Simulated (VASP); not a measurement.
**BN: Born-charge calculation (part 2 of 2)**

BN (F-43m, 2 atoms in the cell); Kohn-Sham DFT of a periodic cell, PBE, VASP PAW PBE potentials, recommended, no spin polarisation (VASP 6.6.1); cutoff 250 eV, 14×14×14 k-mesh, Gaussian smearing of 0.02 eV. The structure derives from an entry of the Crystallography Open Database.

Geometry of the input (Å; fractional positions):
```
-0.0000  1.7183  1.7183
1.7183  0.0000  1.7183
1.7183  1.7183  -0.0000
B  0.0000  0.0000  0.0000
N  0.2500  0.2500  0.2500
```

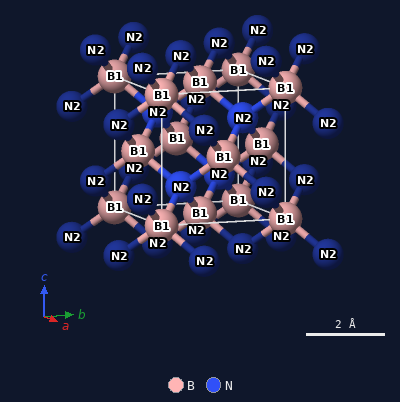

**Figure 1.** The structure (ball-and-stick view of the cell 4 times as large as that of the calculation, set on its symmetry axes, seen slightly off an axis; neighbours outside the cell are drawn fainter; atoms are numbered from 1 in the order of the input).

Parts of OUTCAR, continued:
```
 k-point     4 :       0.2143    0.0000    0.0000
  band No.  band energies     occupation
      1     -11.5728      2.00000
      2       4.5556      2.00000
      3       8.4343      2.00000
      4       8.4343      2.00000
      5      20.4255      0.00000
      6      20.6179      0.00000
      7      20.6179      0.00000
      8      24.8863      0.00000

 k-point     5 :       0.2857    0.0000    0.0000
  band No.  band energies     occupation
      1     -10.6513      2.00000
      2       2.1605      2.00000
      3       8.0316      2.00000
      4       8.0317      2.00000
      5      20.8539      0.00000
      6      21.1951      0.00000
      7      21.1951      0.00000
      8      25.7951      0.00000

 [... the levels of 18 k-points are left out ...]

 k-point    24 :       0.2857    0.1429    0.0000
  band No.  band energies     occupation
      1     -10.8091      2.00000
      2       3.8935      2.00000
      3       6.9277      2.00000
      4       7.5820      2.00000
      5      18.5829      0.00000
      6      22.9406      0.00000
      7      23.3915      0.00000
      8      24.1326      0.00000

 [... further k-points ...]

  FORCE on cell =-STRESS in cart. coord.  units (eV):
  Direction    XX          YY          ZZ          XY          YZ          ZX
  --------------------------------------------------------------------------------------
  -------------------------------------------------------------------------------------
  Total       -0.4953223     -0.4953223     -0.4953223      0.0000000      0.0000000      0.0000000
  in kB      -78.2113362    -78.2113362    -78.2113362      0.0000000      0.0000000      0.0000000
  external PRESSURE =     -78.2113362 kB  Pullay stress =       0.0000000 kB

 VOLUME and BASIS-vectors are now :
 -----------------------------------------------------------------------------
  energy-cutoff  :      250.00
  volume of cell :       10.15
      direct lattice vectors                 reciprocal lattice vectors
     0.000000000  1.718302402  1.718302402    -0.290984869  0.290984869  0.290984869
     1.718302402  0.000000000  1.718302402     0.290984869 -0.290984869  0.290984869
     1.718302402  1.718302402  0.000000000     0.290984869  0.290984869 -0.290984869

 POSITION                                       TOTAL-FORCE (eV/Angst)
 -----------------------------------------------------------------------------------
      0.00000      0.00000      0.00000        -0.000000     -0.000000     -0.000000
      0.85915      0.85915      0.85915         0.000000      0.000000      0.000000
 -----------------------------------------------------------------------------------
    total drift:                               -0.000001     -0.000001      0.000001

  FREE ENERGIE OF THE ION-ELECTRON SYSTEM (eV)
  ---------------------------------------------------
  free  energy   TOTEN  =       -16.9564779920 eV

  energy  without entropy=      -16.9564779920  energy(sigma->0) =      -16.95647799

 HEAD OF MICROSCOPIC STATIC DIELECTRIC TENSOR (INDEPENDENT PARTICLE, excluding Hartree and local field effects)
 ------------------------------------------------------
           4.588724     0.000000     0.000000
           0.000000     4.588724    -0.000000
           0.000000    -0.000000     4.588724
 ------------------------------------------------------

 Free energy of the ion-electron system (eV)
  ---------------------------------------------------
  ---------------------------------------------------
  free energy    TOTEN  =        -0.10517465 eV

  energy without entropy =       -0.10517465

------------------------ aborting loop because EDIFF is reached ----------------------------------------

--------------------------------------- Ionic step        2  -------------------------------------------

------------------------ aborting loop because EDIFF is reached ----------------------------------------

--------------------------------------- Ionic step        3  -------------------------------------------

------------------------ aborting loop because EDIFF is reached ----------------------------------------

 PIEZOELECTRIC TENSOR FIELD DIRECTION 3  (e Angst)
 -----------------------------------------------------------------------------
    -0.00031 -0.61695  0.00000           ( -0.00000 -0.01254  0.00000)
    -0.61695 -0.00031  0.00000           ( -0.01254 -0.00000  0.00000)
     0.00000  0.00000  0.00028           (  0.00000  0.00000 -0.00000)

 PIEZOELECTRIC TENSOR FIELD DIRECTION 3  (C/m^2)
 -----------------------------------------------------------------------------
    -0.00048 -0.97417  0.00000
    -0.97417 -0.00048  0.00000
     0.00000  0.00000  0.00045

--------------------------------------- Ionic step        4  -------------------------------------------

------------------------ aborting loop because EDIFF is reached ----------------------------------------

[... ionic steps 5 to 6 ...]

--------------------------------------- Ionic step        7  -------------------------------------------

 Free energy of the ion-electron system (eV)
  ---------------------------------------------------
  ---------------------------------------------------
  free energy    TOTEN  =        -0.21710253 eV

  energy without entropy =       -0.21710253

------------------------ aborting loop because EDIFF is reached ----------------------------------------

 INTERNAL STRAIN TENSOR  FOR ION    2  DIRECTION 1   (eV/Angst):
 -----------------------------------------------------------------------------
    -0.01670  0.00000  0.00000
     0.00000  0.00907 -9.98501
     0.00000 -9.98501  0.00907

 MACROSCOPIC STATIC DIELECTRIC TENSOR (including local field effects in DFT)
 ------------------------------------------------------
           4.500368     0.000000     0.000000
          -0.000000     4.500368    -0.000000
           0.000000     0.000000     4.500368
 ------------------------------------------------------

 PIEZOELECTRIC TENSOR (including local field effects)  for field in x, y, z        (e  Angst)
          XX          YY          ZZ          XY          YZ          ZX
  --------------------------------------------------------------------------------
  x     0.00000    -0.00000    -0.00000     0.00000    -0.61748     0.00000
  y     0.00000     0.00000     0.00000     0.00000     0.00000    -0.61748
  z    -0.00000    -0.00000     0.00000    -0.61748     0.00000     0.00000

 PIEZOELECTRIC TENSOR (including local field effects)  for field in x, y, z        (C/m^2)
          XX          YY          ZZ          XY          YZ          ZX
  --------------------------------------------------------------------------------
  x     0.00000    -0.00000    -0.00000     0.00000    -0.97500     0.00000
  y     0.00000     0.00000     0.00000     0.00000     0.00000    -0.97500
  z    -0.00000    -0.00000     0.00000    -0.97500     0.00000     0.00000

 BORN EFFECTIVE CHARGES (including local field effects) (in |e|, cummulative output)
 ---------------------------------------------------------------------------------
 ion    1
    1     1.72044     0.00000     0.00000
    2     0.00000     1.72044    -0.00000
    3    -0.00000    -0.00000     1.72044
 ion    2
    1    -1.72044    -0.00000    -0.00000
    2     0.00000    -1.72044     0.00000
    3     0.00000     0.00000    -1.72044

 INTERNAL STRAIN TENSOR FOR ION    2 for displacements in x,y,z  (eV/Angst):
          X           Y           Z          XY          YZ          ZX
  --------------------------------------------------------------------------------
  x    -0.00000     0.00000     0.00000     0.00000    -9.98501     0.00000
  y     0.00000    -0.00000     0.00000     0.00000     0.00000    -9.98501
  z     0.00000     0.00000    -0.00000    -9.98501     0.00000     0.00000

 SECOND DERIVATIVES (NOT SYMMETRIZED)
 ------------------------------------
               1X          1Y          1Z          2X          2Y          2Z
  1X   -37.076143    0.000000    0.000000   37.076143    0.000000    0.000000
  1Y     0.000000  -37.076143    0.000000    0.000000   37.076143    0.000000
  1Z     0.000000    0.000000  -37.076143    0.000000    0.000000   37.076143
  2X    37.092474    0.000000    0.000000  -37.092474    0.000000    0.000000
  2Y     0.000000   37.092474    0.000000    0.000000  -37.092474    0.000000
  2Z     0.000000    0.000000   37.092474    0.000000    0.000000  -37.092474

 Eigenvectors and eigenvalues of the dynamical matrix
 ----------------------------------------------------

   1 f  =   38.544117 THz   242.179829 2PiTHz 1285.693349 cm-1   159.405587 meV
             X         Y         Z           dx          dy          dz
      0.000000  0.000000  0.000000    -0.195862   -0.725130    0.000000
      0.859151  0.859151  0.859151     0.172147    0.637331   -0.000000

   2 f  =   38.544117 THz   242.179829 2PiTHz 1285.693349 cm-1   159.405587 meV
             X         Y         Z           dx          dy          dz
      0.000000  0.000000  0.000000     0.000000    0.000000    0.751116
      0.859151  0.859151  0.859151     0.000000   -0.000000   -0.660170

   3 f  =   38.544117 THz   242.179829 2PiTHz 1285.693349 cm-1   159.405587 meV
             X         Y         Z           dx          dy          dz
      0.000000  0.000000  0.000000    -0.725130    0.195862    0.000000
      0.859151  0.859151  0.859151     0.637331   -0.172147    0.000000

   4 f/i=    0.004208 THz     0.026442 2PiTHz    0.140378 cm-1     0.017405 meV
             X         Y         Z           dx          dy          dz
      0.000000  0.000000  0.000000     0.077911    0.544920    0.364440
      0.859151  0.859151  0.859151     0.088644    0.619989    0.414646

   5 f/i=    0.004208 THz     0.026442 2PiTHz    0.140378 cm-1     0.017405 meV
             X         Y         Z           dx          dy          dz
      0.000000  0.000000  0.000000     0.655293   -0.075138   -0.027743
      0.859151  0.859151  0.859151     0.745567   -0.085489   -0.031565

   6 f/i=    0.004208 THz     0.026442 2PiTHz    0.140378 cm-1     0.017405 meV
             X         Y         Z           dx          dy          dz
      0.000000  0.000000  0.000000     0.018579    0.365022   -0.549762
      0.859151  0.859151  0.859151     0.021139    0.415308   -0.625498

--------------------------------------------------------------------------------------------------------

 MACROSCOPIC STATIC DIELECTRIC TENSOR IONIC CONTRIBUTION
 ------------------------------------------------------
           1.423405     0.000000     0.000000
           0.000000     1.423405    -0.000000
           0.000000    -0.000000     1.423405
 ------------------------------------------------------

 ELASTIC MODULI CONTR FROM IONIC RELAXATION (kBar)
 Direction    XX          YY          ZZ          XY          YZ          ZX
 --------------------------------------------------------------------------------
 XX          -0.0000      0.0000      0.0000      0.0000     -0.0000     -0.0000
 YY           0.0000     -0.0000      0.0000      0.0000      0.0000     -0.0000
 ZZ           0.0000      0.0000     -0.0000     -0.0000      0.0000     -0.0000
 XY           0.0000      0.0000     -0.0000   -415.2648      0.0000      0.0000
 YZ          -0.0000      0.0000      0.0000      0.0000   -415.2648      0.0000
 ZX          -0.0000     -0.0000     -0.0000      0.0000      0.0000   -415.2648
 --------------------------------------------------------------------------------

 PIEZOELECTRIC TENSOR IONIC CONTR  for field in x, y, z        (C/m^2)
          XX          YY          ZZ          XY          YZ          ZX
  --------------------------------------------------------------------------------
  x     0.00000    -0.00000    -0.00000     0.00000     0.72343     0.00000
  y     0.00000     0.00000     0.00000    -0.00000     0.00000     0.72343
  z    -0.00000    -0.00000     0.00000     0.72343    -0.00000    -0.00000
```

CONTCAR:
```
BN
   1.00000000000000
     0.0000000000000000    1.7183024023000000    1.7183024023000000
     1.7183024023000000    0.0000000000000000    1.7183024023000000
     1.7183024023000000    1.7183024023000000    0.0000000000000000
  B               N
     1     1
Direct
     0.0000000000000000    0.0000000000000000    0.0000000000000000
     0.2500000000000000    0.2500000000000000    0.2500000000000000

  0.00000000E+00  0.00000000E+00  0.00000000E+00
  0.00000000E+00  0.00000000E+00  0.00000000E+00
```

Results in brief:

| quantity | value |
| --- | --- |
| outcome | converged |
| space group (tolerance 0.01 Å) | F-43m (216) |
| electrons treated | 8 |
| Fermi energy of the self-consistent step | 9.975 eV |
| gap on the k-point mesh | 4.12 eV |
| ε∞ (xx, yy, zz) | 4.50, 4.50, 4.50 |
| hardware | 1 thread of Intel Xeon (Granite Rapids), 64 GiB of memory available, shared host |
| wall time | 26 s |
| peak memory | 0.14 GiB |

Refining the calculation:

A setting needs another look in the VASP run above. ENCUT = 250 eV lies below the default cutoff (ENMAX) of the N potential. An incomplete basis shows most in the stress, where it acts as a false pressure (Pulay stress), and so also in a relaxed cell. The usual choice for stresses is about 1.3 times the largest ENMAX.

The run was repeated with this line in the INCAR, all else as before:

```
ENCUT = 520
```

|  | first run | second run |
| --- | --- | --- |
| gap on the k mesh (eV) | 4.12 | 4.61 |
| electronic dielectric constant, mean of the diagonal | 4.50 | 4.48 |
| largest Born charge in size, mean of the diagonal (e) | 1.72 | 1.83 |
| lowest mode of the calculated cell (cm⁻¹) | 0 | 0 |
| highest mode of the calculated cell (cm⁻¹) | 1286 | 1244 |

With the change the gap rises by 0.49 eV and the largest Born charge rises by 0.11 e. As far as this setting goes, the second run's values are the better ones. The other settings and the input cell are as before, and weren't tested.

Both runs used VASP 6.6.1, the later one in a build with local bug fixes that don't change this comparison. The second took 68 s on one core of an Intel Xeon 6975P-C, on a shared host.

The calculation was started with:

```sh
cat potpaw_PBE.64/B/POTCAR potpaw_PBE.64/N/POTCAR > POTCAR
mpirun -np 1 vasp_std > vasp.out
```
